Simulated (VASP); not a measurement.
## Geometry relaxation of BN (part 2 of 2)

The same run, continued: BN (P6₃/mmc, 4 atoms in the cell); Kohn-Sham DFT of a periodic cell, PBE with D3(BJ), VASP PAW PBE potentials, recommended, no spin polarisation (VASP 6.6.1); cutoff 250 eV, 15×15×6 k-mesh, Gaussian smearing of 0.02 eV. The structure derives from an entry of the Crystallography Open Database.

Geometry of the input (Å; fractional positions):
```
2.3522  0.0000  -0.0000
-1.1761  2.0370  -0.0000
0.0000  -0.0000  4.6111
B  0.3333  0.6667  0.2500
B  0.6667  0.3333  0.7500
N  0.3333  0.6667  0.7500
N  0.6667  0.3333  0.2500
```

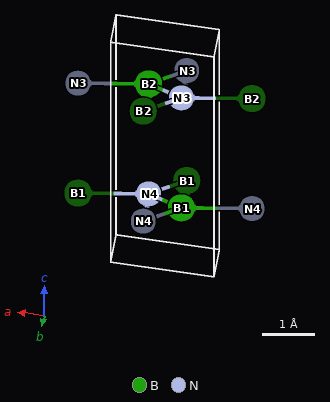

**Figure 1.** The geometry at step 3, counting from 0 (ball-and-stick view of the cell of the calculation, seen at an oblique angle; neighbours outside the cell are drawn fainter; atoms are numbered from 1 in the order of the input).

**Parts of OUTCAR, continued**
```
 -----------------------------------------------------------------------------
  energy-cutoff  :      250.00
  volume of cell :       22.09
      direct lattice vectors                 reciprocal lattice vectors
     2.352166758  0.000000000  0.000000000     0.425139925  0.245454651  0.000000000
    -1.176083379  2.037036163  0.000000000     0.000000000  0.490909302  0.000000000
     0.000000000  0.000000000  4.611078197     0.000000000  0.000000000  0.216869018

 POSITION                                       TOTAL-FORCE (eV/Angst)
 -----------------------------------------------------------------------------------
     -0.00000      1.35802      1.15277        -0.000000      0.000000      0.000000
      1.17608      0.67901      3.45831         0.000000     -0.000000      0.000000
     -0.00000      1.35802      3.45831        -0.000000     -0.000000      0.000000
      1.17608      0.67901      1.15277         0.000000     -0.000000      0.000000
 -----------------------------------------------------------------------------------
    total drift:                               -0.000002      0.000001      0.000000

  FREE ENERGIE OF THE ION-ELECTRON SYSTEM (eV)
  ---------------------------------------------------
  free  energy   TOTEN  =       -32.8910690910 eV

  energy  without entropy=      -32.8910690910  energy(sigma->0) =      -32.89106909

--------------------------------------- Ionic step        2  -------------------------------------------

 number of electron      16.0000015 magnetization

------------------------ aborting loop because EDIFF is reached ----------------------------------------

 Edisp (eV)   -0.89669

 E8    (eV) :    -0.2655

  FORCE on cell =-STRESS in cart. coord.  units (eV):
  Direction    XX          YY          ZZ          XY          YZ          ZX
  --------------------------------------------------------------------------------------
  -------------------------------------------------------------------------------------
  Total      -4.92643    -4.92643     2.56380     0.00000     0.00000    -0.00000
  in kB    -357.25103  -357.25103   185.91936     0.00000     0.00000    -0.00000
  external pressure =     -176.19 kB  Pullay stress =        0.00 kB

 VOLUME and BASIS-vectors are now :
 -----------------------------------------------------------------------------
  energy-cutoff  :      250.00
  volume of cell :       22.09
      direct lattice vectors                 reciprocal lattice vectors
     2.448017430 -0.000000000  0.000000000     0.408493824  0.235844020 -0.000000000
    -1.224008715  2.120045278  0.000000000     0.000000000  0.471688039 -0.000000000
     0.000000000  0.000000000  4.257059225    -0.000000000 -0.000000000  0.234903944

 POSITION                                       TOTAL-FORCE (eV/Angst)
 -----------------------------------------------------------------------------------
     -0.00000      1.41336      1.06426        -0.000000      0.000000      0.000000
      1.22401      0.70668      3.19279         0.000000     -0.000000      0.000000
     -0.00000      1.41336      3.19279         0.000000      0.000000      0.000000
      1.22401      0.70668      1.06426        -0.000000     -0.000000      0.000000
 -----------------------------------------------------------------------------------
    total drift:                               -0.000002      0.000001      0.000000

  FREE ENERGIE OF THE ION-ELECTRON SYSTEM (eV)
  ---------------------------------------------------
  free  energy   TOTEN  =       -32.9427190520 eV

  energy  without entropy=      -32.9427190520  energy(sigma->0) =      -32.94271905

--------------------------------------- Ionic step        3  -------------------------------------------

 number of electron      16.0000031 magnetization

------------------------ aborting loop because EDIFF is reached ----------------------------------------

 Edisp (eV)   -0.89779

 E8    (eV) :    -0.2660

  FORCE on cell =-STRESS in cart. coord.  units (eV):
  Direction    XX          YY          ZZ          XY          YZ          ZX
  --------------------------------------------------------------------------------------
  -------------------------------------------------------------------------------------
  Total       0.11101     0.11101     0.03868    -0.00000     0.00000    -0.00000
  in kB       8.05030     8.05030     2.80510    -0.00000     0.00000    -0.00000
  external pressure =        6.30 kB  Pullay stress =        0.00 kB

 VOLUME and BASIS-vectors are now :
 -----------------------------------------------------------------------------
  energy-cutoff  :      250.00
  volume of cell :       22.09
      direct lattice vectors                 reciprocal lattice vectors
     2.401505148 -0.000000000  0.000000000     0.416405520  0.240411840 -0.000000000
    -1.200752574  2.079764461  0.000000000     0.000000000  0.480823679 -0.000000000
     0.000000000  0.000000000  4.423557324    -0.000000000 -0.000000000  0.226062403

 POSITION                                       TOTAL-FORCE (eV/Angst)
 -----------------------------------------------------------------------------------
     -0.00000      1.38651      1.10589         0.000000     -0.000000      0.000000
      1.20075      0.69325      3.31767        -0.000000      0.000000      0.000000
     -0.00000      1.38651      3.31767        -0.000000      0.000000      0.000000
      1.20075      0.69325      1.10589        -0.000000     -0.000000      0.000000
 -----------------------------------------------------------------------------------
    total drift:                               -0.000002      0.000001      0.000000

  FREE ENERGIE OF THE ION-ELECTRON SYSTEM (eV)
  ---------------------------------------------------
  free  energy   TOTEN  =       -33.0893216480 eV

  energy  without entropy=      -33.0893216480  energy(sigma->0) =      -33.08932165

--------------------------------------- Ionic step        4  -------------------------------------------

 number of electron      16.0000031 magnetization

------------------------ aborting loop because EDIFF is reached ----------------------------------------

 Edisp (eV)   -0.89777

 E8    (eV) :    -0.2660

  FORCE on cell =-STRESS in cart. coord.  units (eV):
  Direction    XX          YY          ZZ          XY          YZ          ZX
  --------------------------------------------------------------------------------------
  -------------------------------------------------------------------------------------
  Total      -0.00769    -0.00769     0.09979     0.00000     0.00000     0.00000
  in kB      -0.55730    -0.55730     7.23645     0.00000     0.00000     0.00000
  external pressure =        2.04 kB  Pullay stress =        0.00 kB

 VOLUME and BASIS-vectors are now :
 -----------------------------------------------------------------------------
  energy-cutoff  :      250.00
  volume of cell :       22.09
      direct lattice vectors                 reciprocal lattice vectors
     2.402513631 -0.000000000  0.000000000     0.416230729  0.240310924 -0.000000000
    -1.201256816  2.080637833  0.000000000     0.000000000  0.480621848 -0.000000000
     0.000000000  0.000000000  4.419844424    -0.000000000 -0.000000000  0.226252308

 POSITION                                       TOTAL-FORCE (eV/Angst)
 -----------------------------------------------------------------------------------
     -0.00000      1.38709      1.10496        -0.000000      0.000000      0.000000
      1.20126      0.69355      3.31488         0.000000     -0.000000      0.000000
     -0.00000      1.38709      3.31488         0.000000     -0.000000      0.000000
      1.20126      0.69355      1.10496        -0.000000      0.000000      0.000000
 -----------------------------------------------------------------------------------
    total drift:                               -0.000002      0.000001      0.000000

  FREE ENERGIE OF THE ION-ELECTRON SYSTEM (eV)
  ---------------------------------------------------
  free  energy   TOTEN  =       -33.0893051514 eV

  energy  without entropy=      -33.0893051514  energy(sigma->0) =      -33.08930515

--------------------------------------- Ionic step        5  -------------------------------------------

 number of electron      16.0000031 magnetization

------------------------ aborting loop because EDIFF is reached ----------------------------------------

 Edisp (eV)   -0.89779

 E8    (eV) :    -0.2660

  FORCE on cell =-STRESS in cart. coord.  units (eV):
  Direction    XX          YY          ZZ          XY          YZ          ZX
  --------------------------------------------------------------------------------------
  -------------------------------------------------------------------------------------
  Total       0.10297     0.10297     0.04255     0.00000    -0.00000     0.00000
  in kB       7.46736     7.46736     3.08556     0.00000    -0.00000     0.00000
  external pressure =        6.01 kB  Pullay stress =        0.00 kB

 VOLUME and BASIS-vectors are now :
 -----------------------------------------------------------------------------
  energy-cutoff  :      250.00
  volume of cell :       22.09
      direct lattice vectors                 reciprocal lattice vectors
     2.401572356 -0.000000000  0.000000000     0.416393867  0.240405112 -0.000000000
    -1.200786178  2.079822665  0.000000000     0.000000000  0.480810223 -0.000000000
     0.000000000  0.000000000  4.423309740    -0.000000000 -0.000000000  0.226075057

 POSITION                                       TOTAL-FORCE (eV/Angst)
 -----------------------------------------------------------------------------------
     -0.00000      1.38655      1.10583        -0.000000      0.000000      0.000000
      1.20079      0.69327      3.31748        -0.000000     -0.000000      0.000000
     -0.00000      1.38655      3.31748        -0.000000     -0.000000      0.000000
      1.20079      0.69327      1.10583         0.000000      0.000000      0.000000
 -----------------------------------------------------------------------------------
    total drift:                               -0.000002      0.000001      0.000000

  FREE ENERGIE OF THE ION-ELECTRON SYSTEM (eV)
  ---------------------------------------------------
  free  energy   TOTEN  =       -33.0893252945 eV

  energy  without entropy=      -33.0893252945  energy(sigma->0) =      -33.08932529

--------------------------------------- Ionic step        6  -------------------------------------------

 number of electron      16.0000031 magnetization

 Free energy of the ion-electron system (eV)
  ---------------------------------------------------
  ext. energy  EPLUGINS =         0.00000000
  ---------------------------------------------------
  free energy    TOTEN  =       -32.19154892 eV

  energy without entropy =      -32.19154892  energy(sigma->0) =      -32.19154892

 E-fermi :   8.7077     XC(G=0): -13.0327

 val. band max:        8.5095293266   @ k =   0.2667   0.0667   0.0000
 cond. band min:      12.0638307268   @ k =   0.4667  -0.0000   0.3333
 fundamental gap:      3.5543014002
 Fermi energy:         8.7077485116

 k-point     1 :       0.0000    0.0000    0.0000
  band No.  band energies     occupation
      1     -13.2359      2.00000
      2      -9.9411      2.00000
      3      -2.7013      2.00000
      4       6.1925      2.00000
      5       6.1925      2.00000
      6       7.0262      2.00000
      7       7.0262      2.00000
      8       7.4714      2.00000
      9      18.5840      0.00000
     10      19.1090      0.00000
     11      19.1090      0.00000
     12      20.8594      0.00000

 k-point     2 :       0.0667    0.0000    0.0000
  band No.  band energies     occupation
      1     -13.1343      2.00000
      2      -9.8633      2.00000
      3      -2.5720      2.00000
      4       5.4884      2.00000
      5       5.8726      2.00000
      6       6.3599      2.00000
      7       6.8365      2.00000
      8       7.5412      2.00000
      9      18.6959      0.00000
     10      18.9791      0.00000
     11      19.5518      0.00000
     12      20.1442      0.00000

 k-point     3 :       0.1333   -0.0000    0.0000
  band No.  band energies     occupation
      1     -12.8293      2.00000
      2      -9.6297      2.00000
      3      -2.1819      2.00000
      4       4.2515      2.00000
      5       5.0925      2.00000
      6       5.2290      2.00000
      7       6.1746      2.00000
      8       7.7490      2.00000
      9      18.4823      0.00000
     10      18.8712      0.00000
     11      19.1137      0.00000
     12      20.8254      0.00000

 k-point     4 :       0.2000   -0.0000    0.0000
  band No.  band energies     occupation
      1     -12.3266      2.00000
      2      -9.2566      2.00000
      3      -1.5290      2.00000
      4       2.4704      2.00000
      5       3.8382      2.00000
      6       4.3644      2.00000
      7       5.5364      2.00000
      8       8.0684      2.00000
      9      17.1678      0.00000
     10      18.0186      0.00000
     11      19.3278      0.00000
     12      21.6107      0.00000

 k-point     5 :       0.2667   -0.0000    0.0000
  band No.  band energies     occupation
      1     -11.6323      2.00000
      2      -8.7795      2.00000
      3      -0.6361      2.00000
      4       0.7622      2.00000
      5       2.2988      2.00000
      6       3.5288      2.00000
      7       4.9101      2.00000
      8       8.4586      2.00000
      9      15.4186      0.00000
     10      17.5777      0.00000
     11      19.4859      0.00000
     12      20.9284      0.00000

 [... the levels of 18 k-points are left out ...]

 k-point    24 :       0.4000    0.2000    0.0000
  band No.  band energies     occupation
      1      -8.3709      2.00000
      2      -7.7080      2.00000
      3      -2.2990      2.00000
      4      -1.3196      2.00000
      5       0.4984      2.00000
      6       1.6945      2.00000
      7       3.7118      2.00000
      8       6.3548      2.00000
      9      14.6352      0.00000
     10      17.1833      0.00000
     11      18.7057      0.00000
     12      20.3374      0.00000

 [... further k-points ...]

------------------------ aborting loop because EDIFF is reached ----------------------------------------

 Edisp (eV)   -0.89778

 E8    (eV) :    -0.2660

  FORCE on cell =-STRESS in cart. coord.  units (eV):
  Direction    XX          YY          ZZ          XY          YZ          ZX
  --------------------------------------------------------------------------------------
  -------------------------------------------------------------------------------------
  Total       0.06542     0.06542     0.06177     0.00000     0.00000     0.00000
  in kB       4.74404     4.74404     4.47959     0.00000     0.00000     0.00000
  external pressure =        4.66 kB  Pullay stress =        0.00 kB

 VOLUME and BASIS-vectors are now :
 -----------------------------------------------------------------------------
  energy-cutoff  :      250.00
  volume of cell :       22.09
      direct lattice vectors                 reciprocal lattice vectors
     2.401894577 -0.000000000  0.000000000     0.416338006  0.240372861 -0.000000000
    -1.200947289  2.080101716  0.000000000     0.000000000  0.480745721 -0.000000000
     0.000000000  0.000000000  4.422123022    -0.000000000 -0.000000000  0.226135726

 POSITION                                       TOTAL-FORCE (eV/Angst)
 -----------------------------------------------------------------------------------
     -0.00000      1.38673      1.10553        -0.000000     -0.000000      0.000000
      1.20095      0.69337      3.31659        -0.000000     -0.000000      0.000000
     -0.00000      1.38673      3.31659         0.000000      0.000000      0.000000
      1.20095      0.69337      1.10553         0.000000      0.000000      0.000000
 -----------------------------------------------------------------------------------
    total drift:                               -0.000002      0.000001      0.000000

  FREE ENERGIE OF THE ION-ELECTRON SYSTEM (eV)
  ---------------------------------------------------
  free  energy   TOTEN  =       -33.0893333480 eV

  energy  without entropy=      -33.0893333480  energy(sigma->0) =      -33.08933335

 reached required accuracy - stopping structural energy minimisation
```

**CONTCAR**
```
BN
   1.00000000000000
     2.4018945771113964   -0.0000000000000000    0.0000000000000000
    -1.2009472885556982    2.0801017163403737    0.0000000000000000
     0.0000000000000000    0.0000000000000000    4.4221230215210650
  B               N
     2     2
Direct
     0.3333333300000021    0.6666666699999979    0.2500000000000000
     0.6666666699999979    0.3333333300000021    0.7500000000000000
     0.3333333300000021    0.6666666699999979    0.7500000000000000
     0.6666666699999979    0.3333333300000021    0.2500000000000000

  0.00000000E+00  0.00000000E+00  0.00000000E+00
  0.00000000E+00  0.00000000E+00  0.00000000E+00
  0.00000000E+00  0.00000000E+00  0.00000000E+00
  0.00000000E+00  0.00000000E+00  0.00000000E+00
```

**Trajectory as extended XYZ (Å, eV, eV/Å), 6 frames, from step=0 to step=5**
```
4
Lattice="2.3522 0.0000 0.0000 -1.1761 2.0370 0.0000 0.0000 0.0000 4.6111" Properties=species:S:1:pos:R:3:forces:R:3 step=0 energy=-32.89107
B     0.0000    1.3580    1.1528    0.0000   0.0000   0.0000
B     1.1761    0.6790    3.4583    0.0000   0.0000   0.0000
N     0.0000    1.3580    3.4583    0.0000   0.0000   0.0000
N     1.1761    0.6790    1.1528    0.0000   0.0000   0.0000
4
Lattice="2.4480 -0.0000 0.0000 -1.2240 2.1200 0.0000 0.0000 0.0000 4.2571" Properties=species:S:1:pos:R:3:forces:R:3 step=1 energy=-32.94272
B     0.0000    1.4134    1.0643    0.0000   0.0000   0.0000
B     1.2240    0.7067    3.1928    0.0000   0.0000   0.0000
N     0.0000    1.4134    3.1928    0.0000   0.0000   0.0000
N     1.2240    0.7067    1.0643    0.0000   0.0000   0.0000
4
Lattice="2.4015 -0.0000 0.0000 -1.2008 2.0798 0.0000 0.0000 0.0000 4.4236" Properties=species:S:1:pos:R:3:forces:R:3 step=2 energy=-33.08932
B     0.0000    1.3865    1.1059    0.0000   0.0000   0.0000
B     1.2008    0.6933    3.3177    0.0000   0.0000   0.0000
N     0.0000    1.3865    3.3177    0.0000   0.0000   0.0000
N     1.2008    0.6933    1.1059    0.0000   0.0000   0.0000
4
Lattice="2.4025 -0.0000 0.0000 -1.2013 2.0806 0.0000 0.0000 0.0000 4.4198" Properties=species:S:1:pos:R:3:forces:R:3 step=3 energy=-33.08931
B     0.0000    1.3871    1.1050    0.0000   0.0000   0.0000
B     1.2013    0.6935    3.3149    0.0000   0.0000   0.0000
N     0.0000    1.3871    3.3149    0.0000   0.0000   0.0000
N     1.2013    0.6935    1.1050    0.0000   0.0000   0.0000
4
Lattice="2.4016 -0.0000 0.0000 -1.2008 2.0798 0.0000 0.0000 0.0000 4.4233" Properties=species:S:1:pos:R:3:forces:R:3 step=4 energy=-33.08933
B     0.0000    1.3865    1.1058    0.0000   0.0000   0.0000
B     1.2008    0.6933    3.3175    0.0000   0.0000   0.0000
N     0.0000    1.3865    3.3175    0.0000   0.0000   0.0000
N     1.2008    0.6933    1.1058    0.0000   0.0000   0.0000
4
Lattice="2.4019 -0.0000 0.0000 -1.2009 2.0801 0.0000 0.0000 0.0000 4.4221" Properties=species:S:1:pos:R:3:forces:R:3 step=5 energy=-33.08933
B     0.0000    1.3867    1.1055    0.0000   0.0000   0.0000
B     1.2009    0.6934    3.3166    0.0000   0.0000   0.0000
N     0.0000    1.3867    3.3166    0.0000   0.0000   0.0000
N     1.2009    0.6934    1.1055    0.0000   0.0000   0.0000
```

**Results in brief**

| quantity | value |
| --- | --- |
| outcome | converged |
| space group (tolerance 0.01 Å) | P6₃/mmc (194) |
| electrons treated | 16 |
| free energy | −33.0893 eV |
| dispersion energy | −0.8978 eV |
| Fermi energy | 8.708 eV |
| gap on the k-point mesh | 3.55 eV |
| pressure | 0.47 GPa |
| final volume | 22.09 Å³ |
| largest force (length of the vector) at the end | under 0.001 eV/Å |
| final cell | a = 2.402 Å, b = 2.402 Å, c = 4.422 Å, α = 90.00°, β = 90.00°, γ = 120.00° |
| hardware | 1 thread of Intel Xeon (Sapphire Rapids), 192 GiB of memory available, shared host |
| wall time | 24 s |
| peak memory | 0.13 GiB |

A second look at the settings:

There is a fault in the input of the VASP run above. ENCUT = 250 eV lies below the default cutoff (ENMAX) of the N potential. An incomplete basis shows most in the stress, where it acts as a false pressure (Pulay stress), and so also in a relaxed cell. The usual choice for stresses is about 1.3 times the largest ENMAX.

The run was repeated with this line in the INCAR, all else as before:

```
ENCUT = 520
```

|  | first run | second run |
| --- | --- | --- |
| volume per atom, which ISIF = 4 holds fixed (Å³) | 5.52 | 5.52 |
| relaxed length of the first cell vector (Å) | 2.402 | 2.420 |
| relaxed length of the third cell vector (Å) | 4.422 | 4.356 |
| gap on the k mesh (eV) | 3.55 | 3.53 |

With the change the third cell vector shrinks by 0.066 Å (1.5 %) and the first cell vector grows by 0.018 Å (0.7 %). As far as this setting goes, the second run's values are the better ones. But the second run ends far from its input cell, whose plane waves it kept, so it should be relaxed again from there. The other settings and the input cell are as before, and weren't tested.

Both runs used VASP 6.6.1, the later one in a build with local bug fixes that don't change this comparison. The second took 64 s on one core of an Intel Xeon 6975P-C, on a shared host.

The run was launched with:

```sh
cat potpaw_PBE.64/B/POTCAR potpaw_PBE.64/N/POTCAR > POTCAR
mpirun -np 1 vasp_std > vasp.out
```
